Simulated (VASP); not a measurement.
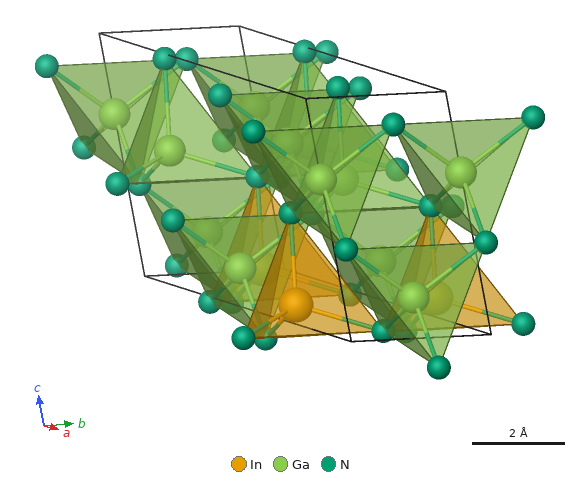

This is the input geometry for a relaxation of solid InGa₃N₄ (a generated structure, set up in Cm). The picture is a polyhedral view of the conventional cell (2 times the calculation's cell), seen slightly off an axis. Lengths and directions refer to the drawn axes.

The run lets cell and atoms move.

Computed with Kohn-Sham DFT of a periodic cell, LDA, VASP PAW LDA potentials, recommended (VASP 6.6.1).

Input
```
PREC     = Accurate       # precision mode
ENCUT    = 300            # plane-wave cutoff, eV
EDIFF    = 1E-6           # SCF threshold, eV
ISMEAR   = 0              # smearing method
SIGMA    = 0.02           # smearing width, eV
LREAL    = False          # projectors in reciprocal space
LASPH    = True           # aspherical terms in the spheres
NELM     = 80             # most SCF steps
ALGO     = Fast           # electronic algorithm
ISIF     = 3              # what is computed and relaxed
LWAVE    = False          # write WAVECAR
LCHARG   = False          # write CHGCAR
GGA      = CA             # functional
IBRION   = 2              # ionic algorithm
NSW      = 40             # ionic steps
EDIFFG   = -0.02          # ionic threshold
KPAR     = 2
```

Launched with:
```bash
cat potpaw_LDA.64/In_d/POTCAR potpaw_LDA.64/Ga_d/POTCAR potpaw_LDA.64/N/POTCAR > POTCAR
mpirun -np 2 vasp_std > vasp.out
```

The structure:
```xyz
8
Lattice="-1.6384 2.8378 0.0000 -4.9153 -2.8378 0.0000 3.2769 0.0000 5.3355" Properties=species:S:1:pos:R:3 pbc="T T T"
In   -3.2769   -1.8919    2.6629
Ga   -1.6384    0.9459    2.6629
Ga   -1.6384   -0.9459    5.3306
Ga    0.0000    1.8919    5.3306
N    -1.6384    0.9459    4.6735
N     1.6384    0.9459    4.6735
N    -1.6384   -0.9459    2.0057
N     0.0000    1.8919    2.0057
```

Predict the outcome.

Answer. An N atom moves most relative to the cell: 0.16 Å along [2 0 −1]. Largest moves by element: N 0.16 Å, Ga 0.05 Å, In 0.02 Å. The volume changes by −9.3 %, with a 12.087 → 11.736 Å (−2.9 %), b 3.277 → 3.165 Å (−3.4 %), c 5.676 → 5.495 Å (−3.2 %). Near-neighbour distances that change, for instance: Ga–N 2.011 → 1.873 Å, Ga–N 2.011 → 1.902 Å, Ga–N 2.011 → 1.938 Å, In–N 2.003 → 2.051 Å. Bond angles that change, for instance: N–Ga–N 109.2° → 101.2°, Ga–N–Ga 109.2° → 116.9°, N–In–N 109.8° → 102.3°. The space group stays Cm (No. 8). The energy falls by 157 meV per atom in 19 geometry steps. Largest force component: 2.8 eV/Å at the start, 0.012 eV/Å at the end. Pressure: −20.34 GPa at the start and 0.00 GPa at the end. At step 1 the optimiser overshot: the energy rose above the start, and later steps came back.

History of the run:

```json
{"step": "0", "E − E(0), meV/atom": "0.00", "largest force component, eV/Å": "2.8142", "pressure, GPa": "-20.34", "volume, Å³/atom": "12.404"}
{"step": "1", "E − E(0), meV/atom": "63.40", "largest force component, eV/Å": "1.5174", "pressure, GPa": "51.17", "volume, Å³/atom": "9.786"}
{"step": "2", "E − E(0), meV/atom": "-129.05", "largest force component, eV/Å": "1.6903", "pressure, GPa": "4.85", "volume, Å³/atom": "11.126"}
{"step": "3", "E − E(0), meV/atom": "-129.33", "largest force component, eV/Å": "1.6228", "pressure, GPa": "6.16", "volume, Å³/atom": "11.073"}
{"step": "4", "E − E(0), meV/atom": "-144.41", "largest force component, eV/Å": "1.1964", "pressure, GPa": "-1.32", "volume, Å³/atom": "11.313"}
{"step": "5", "E − E(0), meV/atom": "-153.81", "largest force component, eV/Å": "0.5035", "pressure, GPa": "1.06", "volume, Å³/atom": "11.218"}
{"step": "6", "E − E(0), meV/atom": "-154.95", "largest force component, eV/Å": "0.2650", "pressure, GPa": "-1.61", "volume, Å³/atom": "11.322"}
{"step": "7", "E − E(0), meV/atom": "-155.22", "largest force component, eV/Å": "0.1905", "pressure, GPa": "-0.80", "volume, Å³/atom": "11.291"}
{"step": "8", "E − E(0), meV/atom": "-155.95", "largest force component, eV/Å": "0.1654", "pressure, GPa": "0.14", "volume, Å³/atom": "11.247"}
{"step": "9", "E − E(0), meV/atom": "-156.06", "largest force component, eV/Å": "0.1986", "pressure, GPa": "0.90", "volume, Å³/atom": "11.216"}
{"step": "10", "E − E(0), meV/atom": "-156.54", "largest force component, eV/Å": "0.1658", "pressure, GPa": "0.75", "volume, Å³/atom": "11.227"}
{"step": "11", "E − E(0), meV/atom": "-156.94", "largest force component, eV/Å": "0.1294", "pressure, GPa": "-0.13", "volume, Å³/atom": "11.248"}
{"step": "12", "E − E(0), meV/atom": "-157.05", "largest force component, eV/Å": "0.0471", "pressure, GPa": "0.84", "volume, Å³/atom": "11.241"}
{"step": "13", "E − E(0), meV/atom": "-157.05", "largest force component, eV/Å": "0.0382", "pressure, GPa": "0.24", "volume, Å³/atom": "11.240"}
{"step": "14", "E − E(0), meV/atom": "-157.06", "largest force component, eV/Å": "0.0286", "pressure, GPa": "0.33", "volume, Å³/atom": "11.239"}
{"step": "15", "E − E(0), meV/atom": "-157.11", "largest force component, eV/Å": "0.0251", "pressure, GPa": "-0.12", "volume, Å³/atom": "11.256"}
{"step": "16", "E − E(0), meV/atom": "-157.11", "largest force component, eV/Å": "0.0281", "pressure, GPa": "-0.19", "volume, Å³/atom": "11.258"}
{"step": "17", "E − E(0), meV/atom": "-157.13", "largest force component, eV/Å": "0.0278", "pressure, GPa": "-0.05", "volume, Å³/atom": "11.253"}
{"step": "18", "E − E(0), meV/atom": "-157.14", "largest force component, eV/Å": "0.0320", "pressure, GPa": "0.03", "volume, Å³/atom": "11.251"}
{"step": "19", "E − E(0), meV/atom": "-157.15", "largest force component, eV/Å": "0.0119", "pressure, GPa": "0.00", "volume, Å³/atom": "11.252"}
```

After the run, drawn alike:

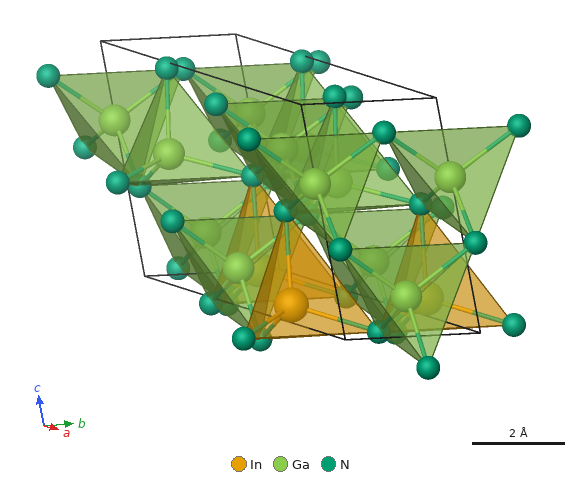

Time and hardware: the LDA cell relaxation behind this (8 atoms in its input) took 16 min (wall time) on 2 MPI ranks of Intel Xeon Platinum 8259CL (Skylake/Cascade Lake). The host was shared with other jobs, which can slow a run.

A closer look at the VASP input:

A setting needs another look in the VASP run above. ENCUT = 300 eV lies below the default cutoff (ENMAX) of the N potential. An incomplete basis shows most in the stress, where it acts as a false pressure (Pulay stress), and so also in a relaxed cell. The usual choice for stresses is about 1.3 times the largest ENMAX.

So the calculation was run again with this line in the INCAR, all else as before:

```
ENCUT = 520
```

|  | first run | second run |
| --- | --- | --- |
| relaxed volume per atom (Å³) | 11.25 | 12.06 |
| relaxed length of the first cell vector (Å) | 3.165 | 3.238 |
| relaxed length of the second cell vector (Å) | 5.495 | 5.629 |
| relaxed length of the third cell vector (Å) | 6.078 | 6.221 |
| gap on the k mesh (eV) | 1.43 | 1.16 |

With the change the relaxed volume per atom grows by 0.81 Å³ (7.2 %) and the gap falls by 0.27 eV. As far as this setting goes, the second run's values are the better ones. The other settings and the input cell are as before, and weren't tested. The table's cell vectors are those of the input file, which needn't be the axes named or drawn above.

Both runs used VASP 6.6.1, the later one in a build with local bug fixes that don't change this comparison. The second took 48 min on one core of an Intel Xeon Platinum 8259CL, on a shared host.
